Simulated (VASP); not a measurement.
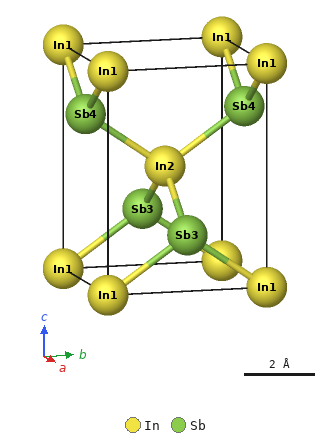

Figure 1. The starting structure (ball-and-stick view of the cell of the calculation, set on other vectors, seen slightly off an axis; atoms are numbered from 1 in the order of the input).

**InSb: geometry relaxation (part 1 of 3)**

The run: geometry relaxation of InSb (Imm2, 4 atoms in the cell). Method and program: Kohn-Sham DFT of a periodic cell, LDA, VASP PAW LDA potentials, recommended, no spin polarisation (VASP 6.6.1).

The structure was built on a prototype by a generator; it need not be a known phase.

INCAR:
```
ALGO     = Fast           # electronic algorithm
EDIFF    = 1E-6           # SCF threshold, eV
EDIFFG   = -0.005         # ionic threshold
ENCUT    = 220            # plane-wave cutoff, eV
GGA      = CA             # functional
IBRION   = 2              # ionic algorithm
ISIF     = 3              # what is computed and relaxed
ISMEAR   = 0              # smearing method
LASPH    = True           # aspherical terms in the spheres
LATTICE_CONSTRAINTS= .FALSE. .FALSE. .TRUE.
LCHARG   = False          # write CHGCAR
LREAL    = False          # projectors in reciprocal space
LWAVE    = False          # write WAVECAR
NELM     = 60             # most SCF steps
NSW      = 60             # ionic steps
PREC     = Accurate       # precision mode
SIGMA    = 0.02           # smearing width, eV
```

KPOINTS:
```
k-points
0
Gamma
  3 2 3
```

POSCAR:
```
InSb
1.0
    4.6305662060      0.0000000000      0.0000000000
    0.0000000000      6.5486095300      0.0000000000
    0.0000000000      0.0000000000      4.7632126984
In Sb
2 2
Direct
    0.0000000000      0.0000000000      0.0000000000
    0.5000000000      0.5000000000      0.5000000000
    0.0000000000      0.2500000000      0.5000000000
    0.5000000000      0.7500000000      0.0000000000
```

Launch command:
```bash
cat potpaw_LDA.64/In_d/POTCAR potpaw_LDA.64/Sb/POTCAR > POTCAR
mpirun -np 1 vasp_std > vasp.out
```

OSZICAR:
```
N       E                     dE             d eps       ncg     rms          rms(c)
DAV:   1     0.196220173812E+03    0.19622E+03   -0.10323E+04   376   0.828E+02
DAV:   2    -0.323678653722E+01   -0.19946E+03   -0.19720E+03   376   0.282E+02
DAV:   3    -0.160707179501E+02   -0.12834E+02   -0.12746E+02   436   0.862E+01
DAV:   4    -0.163138396992E+02   -0.24312E+00   -0.24302E+00   388   0.138E+01
DAV:   5    -0.163220739924E+02   -0.82343E-02   -0.82335E-02   524   0.201E+00    0.569E+00
RMM:   6    -0.160750292038E+02    0.24704E+00   -0.39071E-01   352   0.487E+00    0.315E+00
RMM:   7    -0.160228121657E+02    0.52217E-01   -0.29088E-01   353   0.266E+00    0.623E-01
RMM:   8    -0.160173661421E+02    0.54460E-02   -0.36194E-02   362   0.202E+00    0.251E-01
RMM:   9    -0.160178297719E+02   -0.46363E-03   -0.79557E-03   373   0.679E-01    0.197E-01
RMM:  10    -0.160179957169E+02   -0.16594E-03   -0.17498E-03   426   0.388E-01    0.139E-01
RMM:  11    -0.160180587127E+02   -0.62996E-04   -0.59439E-04   391   0.219E-01    0.936E-02
RMM:  12    -0.160180400445E+02    0.18668E-04   -0.21575E-04   353   0.164E-01    0.339E-02
RMM:  13    -0.160180485664E+02   -0.85219E-05   -0.85520E-05   488   0.659E-02    0.690E-02
RMM:  14    -0.160180471560E+02    0.14104E-05   -0.58585E-06   297   0.163E-02    0.386E-02
RMM:  15    -0.160180467838E+02    0.37217E-06   -0.15523E-06   210   0.101E-02
   1 F= -.16018047E+02 E0= -.16017510E+02  d E =-.160180E+02
       N       E                     dE             d eps       ncg     rms          rms(c)
DAV:   1    -0.174292139643E+02   -0.14112E+01   -0.39998E+01   406   0.689E+01    0.684E+00
RMM:   2    -0.163419669619E+02    0.10872E+01   -0.29274E+00   359   0.178E+01    0.287E+00
RMM:   3    -0.161021405246E+02    0.23983E+00   -0.73761E-01   354   0.644E+00    0.830E-01
RMM:   4    -0.160974869603E+02    0.46536E-02   -0.19132E-01   377   0.342E+00    0.569E-01
RMM:   5    -0.160979052965E+02   -0.41834E-03   -0.26204E-02   380   0.151E+00    0.492E-01
RMM:   6    -0.160992773372E+02   -0.13720E-02   -0.12395E-02   393   0.948E-01    0.278E-01
RMM:   7    -0.160989065606E+02    0.37078E-03   -0.87058E-03   368   0.736E-01    0.298E-01
RMM:   8    -0.160983731777E+02    0.53338E-03   -0.22248E-03   400   0.568E-01    0.133E-01
RMM:   9    -0.160983595913E+02    0.13586E-04   -0.95972E-04   448   0.215E-01    0.108E-01
RMM:  10    -0.160983602457E+02   -0.65439E-06   -0.11934E-04   437   0.709E-02    0.373E-02
RMM:  11    -0.160983464571E+02    0.13789E-04   -0.75611E-05   356   0.916E-02    0.164E-02
RMM:  12    -0.160983451592E+02    0.12978E-05   -0.26166E-05   361   0.425E-02    0.423E-02
RMM:  13    -0.160983446768E+02    0.48245E-06   -0.23696E-05   394   0.586E-02    0.403E-02
RMM:  14    -0.160983447749E+02   -0.98165E-07   -0.19619E-06   219   0.103E-02
   2 F= -.16098345E+02 E0= -.16097751E+02  d E =-.802980E-01
       N       E                     dE             d eps       ncg     rms          rms(c)
DAV:   1    -0.161994408532E+02   -0.10110E+00   -0.27576E+00   412   0.201E+01    0.170E+00
RMM:   2    -0.161255765773E+02    0.73864E-01   -0.16456E-01   359   0.452E+00    0.748E-01
RMM:   3    -0.161097514878E+02    0.15825E-01   -0.51534E-02   354   0.209E+00    0.208E-01
RMM:   4    -0.161092385399E+02    0.51295E-03   -0.77223E-03   384   0.784E-01    0.132E-01
RMM:   5    -0.161091099438E+02    0.12860E-03   -0.23200E-03   401   0.414E-01    0.112E-01
RMM:   6    -0.161091402293E+02   -0.30285E-04   -0.80273E-04   383   0.342E-01    0.534E-02
RMM:   7    -0.161091304845E+02    0.97448E-05   -0.34159E-04   385   0.168E-01    0.153E-02
RMM:   8    -0.161091408052E+02   -0.10321E-04   -0.13606E-04   447   0.936E-02    0.262E-02
RMM:   9    -0.161091447502E+02   -0.39450E-05   -0.24987E-05   397   0.363E-02    0.554E-02
RMM:  10    -0.161091426859E+02    0.20643E-05   -0.19450E-05   353   0.486E-02    0.331E-02
RMM:  11    -0.161091425813E+02    0.10466E-06   -0.19250E-06   216   0.131E-02
   3 F= -.16109143E+02 E0= -.16108625E+02  d E =-.910958E-01
       N       E                     dE             d eps       ncg     rms          rms(c)
DAV:   1    -0.161094433381E+02   -0.30065E-03   -0.98085E-03   418   0.117E+00    0.117E-01
RMM:   2    -0.161091628806E+02    0.28046E-03   -0.63057E-04   358   0.274E-01    0.523E-02
RMM:   3    -0.161091086657E+02    0.54215E-04   -0.16707E-04   355   0.115E-01    0.140E-02
RMM:   4    -0.161091063339E+02    0.23318E-05   -0.35049E-05   379   0.448E-02    0.503E-03
RMM:   5    -0.161091066817E+02   -0.34784E-06   -0.62129E-06   331   0.221E-02
   4 F= -.16109107E+02 E0= -.16108586E+02  d E =-.910599E-01
       N       E                     dE             d eps       ncg     rms          rms(c)
DAV:   1    -0.161127293365E+02   -0.36230E-02   -0.42096E-01   468   0.419E+00    0.283E-01
RMM:   2    -0.161125772740E+02    0.15206E-03   -0.11296E-02   360   0.888E-01    0.114E-01
RMM:   3    -0.161124543423E+02    0.12293E-03   -0.22845E-03   390   0.441E-01    0.466E-02
RMM:   4    -0.161125040440E+02   -0.49702E-04   -0.73123E-04   446   0.201E-01    0.613E-02
RMM:   5    -0.161125135116E+02   -0.94676E-05   -0.94635E-05   440   0.630E-02    0.866E-02
RMM:   6    -0.161125090604E+02    0.44511E-05   -0.26561E-05   375   0.542E-02    0.734E-02
RMM:   7    -0.161125082015E+02    0.85891E-06   -0.31910E-06   233   0.181E-02
   5 F= -.16112508E+02 E0= -.16111918E+02  d E =-.340152E-02
       N       E                     dE             d eps       ncg     rms          rms(c)
DAV:   1    -0.161236769195E+02   -0.11168E-01   -0.36714E+00   462   0.122E+01    0.770E-01
RMM:   2    -0.161235652906E+02    0.11163E-03   -0.96946E-02   359   0.266E+00    0.343E-01
RMM:   3    -0.161219576955E+02    0.16076E-02   -0.22490E-02   362   0.148E+00    0.106E-01
RMM:   4    -0.161227952974E+02   -0.83760E-03   -0.10004E-02   462   0.785E-01    0.232E-01
RMM:   5    -0.161228464562E+02   -0.51159E-04   -0.42999E-04   426   0.159E-01    0.211E-01
RMM:   6    -0.161228202257E+02    0.26231E-04   -0.75988E-05   404   0.913E-02    0.177E-01
RMM:   7    -0.161227905800E+02    0.29646E-04   -0.87495E-05   357   0.821E-02    0.633E-02
RMM:   8    -0.161227859152E+02    0.46649E-05   -0.30411E-05   386   0.518E-02    0.279E-02
RMM:   9    -0.161227867164E+02   -0.80126E-06   -0.11316E-05   335   0.242E-02    0.291E-02
RMM:  10    -0.161227866240E+02    0.92431E-07   -0.13133E-06   206   0.116E-02
   6 F= -.16122787E+02 E0= -.16122787E+02  d E =-.136799E-01
       N       E                     dE             d eps       ncg     rms          rms(c)
DAV:   1    -0.161169979535E+02    0.57888E-02   -0.14563E+01   450   0.238E+01    0.161E+00
RMM:   2    -0.161115459500E+02    0.54520E-02   -0.37778E-01   364   0.549E+00    0.766E-01
RMM:   3    -0.161027015449E+02    0.88444E-02   -0.11711E-01   354   0.347E+00    0.212E-01
RMM:   4    -0.161066611830E+02   -0.39596E-02   -0.49970E-02   451   0.192E+00    0.477E-01
RMM:   5    -0.161070843105E+02   -0.42313E-03   -0.37895E-03   422   0.473E-01    0.444E-01
RMM:   6    -0.161070785959E+02    0.57146E-05   -0.65183E-04   473   0.204E-01    0.404E-01
RMM:   7    -0.161069061693E+02    0.17243E-03   -0.45221E-04   360   0.193E-01    0.133E-01
RMM:   8    -0.161068825864E+02    0.23583E-04   -0.13902E-04   399   0.928E-02    0.745E-02
RMM:   9    -0.161068867281E+02   -0.41417E-05   -0.35036E-05   463   0.481E-02    0.686E-02
RMM:  10    -0.161068785731E+02    0.81551E-05   -0.14055E-05   325   0.267E-02    0.482E-02
RMM:  11    -0.161068781709E+02    0.40216E-06   -0.53771E-06   290   0.173E-02
   7 F= -.16106878E+02 E0= -.16106878E+02  d E =0.222851E-02
       N       E                     dE             d eps       ncg     rms          rms(c)
DAV:   1    -0.161560776879E+02   -0.49199E-01   -0.10443E+01   528   0.229E+01    0.115E+00
RMM:   2    -0.161296724070E+02    0.26405E-01   -0.11198E-01   361   0.374E+00    0.502E-01
RMM:   3    -0.161234388321E+02    0.62336E-02   -0.27963E-02   354   0.158E+00    0.127E-01
RMM:   4    -0.161236509798E+02   -0.21215E-03   -0.81773E-03   388   0.776E-01    0.976E-02
RMM:   5    -0.161237588956E+02   -0.10792E-03   -0.14389E-03   417   0.396E-01    0.122E-01
RMM:   6    -0.161238136643E+02   -0.54769E-04   -0.54386E-04   426   0.187E-01    0.169E-01
RMM:   7    -0.161238015507E+02    0.12114E-04   -0.13959E-04   409   0.879E-02    0.138E-01
RMM:   8    -0.161238089528E+02   -0.74021E-05   -0.22462E-05   371   0.500E-02    0.125E-01
RMM:   9    -0.161238093583E+02   -0.40548E-06   -0.67795E-06   299   0.174E-02
   8 F= -.16123809E+02 E0= -.16123809E+02  d E =-.147027E-01
       N       E                     dE             d eps       ncg     rms          rms(c)
DAV:   1    -0.161238079033E+02    0.10495E-05   -0.43534E-03   486   0.438E-01    0.938E-02
RMM:   2    -0.161237831584E+02    0.24745E-04   -0.13494E-04   364   0.115E-01    0.590E-02
RMM:   3    -0.161237799297E+02    0.32286E-05   -0.51128E-05   353   0.712E-02    0.136E-02
RMM:   4    -0.161237804307E+02   -0.50099E-06   -0.15507E-05   336   0.451E-02    0.363E-03
RMM:   5    -0.161237812222E+02   -0.79148E-06   -0.84832E-06   261   0.243E-02
   9 F= -.16123781E+02 E0= -.16123781E+02  d E =-.146745E-01
       N       E                     dE             d eps       ncg     rms          rms(c)
DAV:   1    -0.161337445377E+02   -0.99641E-02   -0.31331E-01   406   0.657E+00    0.570E-01
RMM:   2    -0.161257322510E+02    0.80123E-02   -0.19298E-02   357   0.152E+00    0.250E-01
RMM:   3    -0.161238245213E+02    0.19077E-02   -0.59728E-03   354   0.672E-01    0.634E-02
RMM:   4    -0.161238059338E+02    0.18587E-04   -0.14459E-03   372   0.304E-01    0.367E-02
RMM:   5    -0.161238212736E+02   -0.15340E-04   -0.28293E-04   411   0.168E-01    0.389E-02
RMM:   6    -0.161238293459E+02   -0.80723E-05   -0.12710E-04   442   0.991E-02    0.337E-02
RMM:   7    -0.161238303908E+02   -0.10448E-05   -0.16211E-05   370   0.292E-02    0.264E-02
RMM:   8    -0.161238302211E+02    0.16970E-06   -0.31174E-06   228   0.134E-02
  10 F= -.16123830E+02 E0= -.16123830E+02  d E =-.489989E-04
       N       E                     dE             d eps       ncg     rms          rms(c)
DAV:   1    -0.161262978028E+02   -0.24674E-02   -0.72908E-02   406   0.320E+00    0.271E-01
RMM:   2    -0.161244663824E+02    0.18314E-02   -0.43938E-03   358   0.733E-01    0.120E-01
RMM:   3    -0.161240219605E+02    0.44442E-03   -0.13667E-03   354   0.329E-01    0.299E-02
RMM:   4    -0.161240171215E+02    0.48389E-05   -0.31966E-04   374   0.144E-01    0.173E-02
RMM:   5    -0.161240206327E+02   -0.35112E-05   -0.64272E-05   410   0.805E-02    0.184E-02
RMM:   6    -0.161240224634E+02   -0.18307E-05   -0.28991E-05   413   0.471E-02    0.157E-02
RMM:   7    -0.161240226481E+02   -0.18466E-06   -0.36730E-06   243   0.144E-02
  11 F= -.16124023E+02 E0= -.16124023E+02  d E =-.241426E-03
```

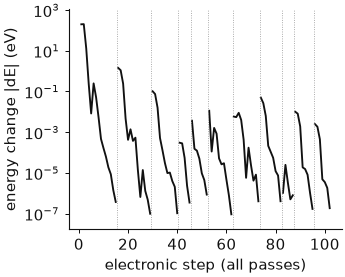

Figure 2. Convergence of the self-consistent field: energy change |dE| against the electronic step. Each stretch between dotted lines is the SCF of one geometry step of a relaxation. The 11 ionic steps take 5 to 15 electronic steps each. The density is held fixed in the first few steps, and dE rises again when its update begins.

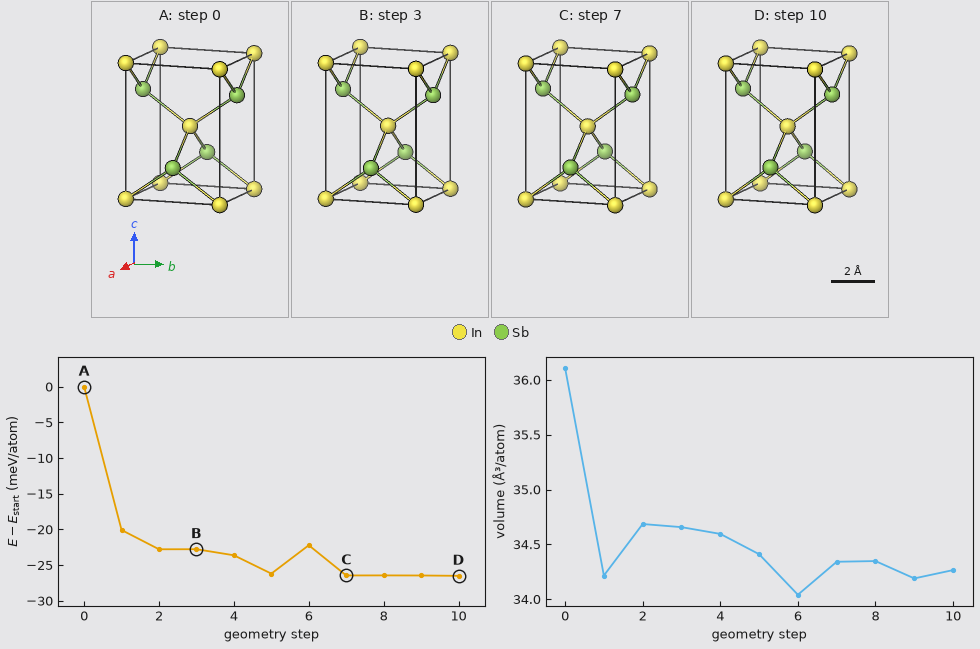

Figure 3. Frames of the relaxation (ball-and-stick view of the cell of the calculation, set on other vectors, seen slightly off an axis) above the curves, on which the letters mark them (steps are counted from 0).

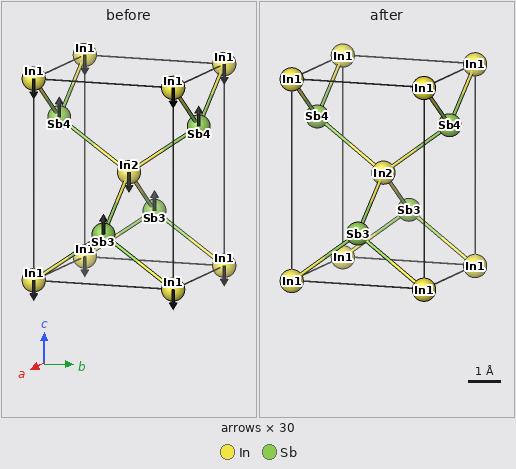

Figure 4. Before (left) and after (right) the relaxation, at one scale (ball-and-stick view of the cell of the calculation, set on other vectors, seen slightly off an axis). The black arrows give the displacements (without the part carried along by the change of the cell), magnified 30 times. The largest moves relative to the cell, 0.023 Å, are those of In1, In2, Sb3 and Sb4. By element the largest moves are In 0.023 Å, Sb 0.023 Å. Cell: a stays at 4.631 Å, b 4.763 → 4.520 Å (−5.1 %), c stays at 6.549 Å. Volume −5.1 %. Among the contacts that change: In1–Sb3 2.890 → 2.817 Å, In1–Sb4 2.836 → 2.810 Å. Among the angles that change: Sb3–In1–Sb3 111.0° → 106.7°, In1–Sb3–In1 111.0° → 106.7°. The space group stays Imm2 (No. 44). The energy falls by 26.5 meV per atom in 10 geometry steps. Largest force component: 0.19 eV/Å at the start, 0.004 eV/Å at the end. (Atoms are counted from 1 in the order of the input.)

Parts of OUTCAR:
```
EDIFF = 1E-6
   EDIFFG = -0.005
   ENCUT = 220
   GGA = CA
   IBRION = 2
   ISIF = 3
   ISMEAR = 0
   LASPH = True
   LREAL = False
   NELM = 60
   NSW = 60
   PREC = Accurate

 ion  position               nearest neighbor table
   1  0.000  0.000  0.000-   4 2.84   4 2.84   3 2.89   3 2.89
   2  0.500  0.500  0.500-   3 2.84   3 2.84   4 2.89   4 2.89
   3  0.000  0.250  0.500-   2 2.84   2 2.84   1 2.89   1 2.89
   4  0.500  0.750  0.000-   1 2.84   1 2.84   2 2.89   2 2.89

  LATTYP: Found a simple orthorhombic cell.
 ALAT       =     4.6305662060
 B/A-ratio  =     1.0286458473
 C/A-ratio  =     1.4142135624

  Lattice vectors:

 A1 = (  -4.6305662060,   0.0000000000,   0.0000000000)
 A2 = (   0.0000000000,   0.0000000000,   4.7632126984)
 A3 = (   0.0000000000,   6.5486095300,   0.0000000000)

Analysis of symmetry for initial positions (statically):
=====================================================================
 Subroutine PRICEL returns following result:

  LATTYP: Found a body centered orthorhombic cell.
 ALAT       =     4.6305662060
 B/A-ratio  =     1.0286458473
 C/A-ratio  =     1.4142135624

  Lattice vectors:

 A1 = (   2.3152831030,   3.2743047650,   2.3816063492)
 A2 = (  -2.3152831030,   3.2743047650,  -2.3816063492)
 A3 = (  -2.3152831030,  -3.2743047650,   2.3816063492)

   2 primitive cells build up your supercell.

 Routine SETGRP: Setting up the symmetry group for a
 simple orthorhombic supercell.

 Subroutine GETGRP returns: Found  4 space group operations
 (whereof  4 operations were pure point group operations)
 out of a pool of  8 trial point group operations.

The static configuration has the point symmetry C_2v.

Analysis of symmetry for dynamics (positions and initial velocities):
=====================================================================
 Subroutine PRICEL returns following result:

  LATTYP: Found a body centered orthorhombic cell.
 ALAT       =     4.6305662060
 B/A-ratio  =     1.0286458473
 C/A-ratio  =     1.4142135624

  Lattice vectors:

 A1 = (   2.3152831030,   3.2743047650,   2.3816063492)
 A2 = (  -2.3152831030,   3.2743047650,  -2.3816063492)
 A3 = (  -2.3152831030,  -3.2743047650,   2.3816063492)

   2 primitive cells build up your supercell.

 Routine SETGRP: Setting up the symmetry group for a
 simple orthorhombic supercell.

 Subroutine GETGRP returns: Found  4 space group operations
 (whereof  4 operations were pure point group operations)
 out of a pool of  8 trial point group operations.

The dynamic configuration has the point symmetry C_2v.

 Subroutine INISYM returns: Found  4 space group operations
 (whereof  4 operations are pure point group operations),
 and found     2 'primitive' translations

----------------------------------------------------------------------------------------

                                     Primitive cell

  volume of cell :      72.2193

  direct lattice vectors                    reciprocal lattice vectors
     2.315283103  3.274304765  2.381606349     0.000000000  0.152704173  0.209942336
    -2.315283103  3.274304765 -2.381606349    -0.215956312  0.152704173  0.000000000
    -2.315283103 -3.274304765  2.381606349    -0.215956312  0.000000000  0.209942336

  length of vectors
     4.664081511  4.664081511  4.664081511     0.259604216  0.264491385  0.301185845

  position of ions in fractional coordinates (direct lattice)
     0.000000000  0.000000000  0.000000000
     0.750000000  0.250000000  0.500000000

  ion indices of the primitive-cell ions
   primitive index   ion index
                 1           1
                 2           3

----------------------------------------------------------------------------------------

 KPOINTS: k-points

Automatic generation of k-mesh.
 Grid dimensions read from file:
 generate k-points for:    3    2    3

 Generating k-lattice:

  Cartesian coordinates                     Fractional coordinates (reciprocal lattice)
     0.071985437  0.000000000  0.000000000     0.333333333  0.000000000  0.000000000
     0.000000000  0.076352086  0.000000000     0.000000000  0.500000000  0.000000000
     0.000000000  0.000000000  0.069980779     0.000000000  0.000000000  0.333333333

  Length of vectors
     0.071985437  0.076352086  0.069980779
```

The LDA cell relaxation behind this (4 atoms in its input) took 46 s on one MPI rank of Intel Xeon Platinum 8375C (Ice Lake). The host was shared, so the time is rough.

A second look at the settings:

There is a fault in the input of the VASP run above. ENCUT = 220 eV lies below the default cutoff (ENMAX) of the In_d potential. An incomplete basis shows most in the stress, where it acts as a false pressure (Pulay stress), and so also in a relaxed cell. The usual choice for stresses is about 1.3 times the largest ENMAX.

So the calculation was run again with this line in the INCAR, all else as before:

```
ENCUT = 320
```

|  | first run | second run |
| --- | --- | --- |
| relaxed volume per atom (Å³) | 34.27 | 34.54 |
| relaxed length of the third cell vector (Å) | 4.520 | 4.556 |

With the change the relaxed volume per atom grows by 0.27 Å³ (0.8 %). As far as this setting goes, the second run's values are the better ones. But the second run ends far from its input cell, whose plane waves it kept, so it should be relaxed again from there. The other settings and the input cell are as before, and weren't tested. Both runs hold part of the cell fixed (LATTICE_CONSTRAINTS).

Both runs used VASP 6.6.1, the later one in a build with local bug fixes that don't change this comparison. The second took 43 s on one core of an Intel Xeon 6975P-C, on a shared host.
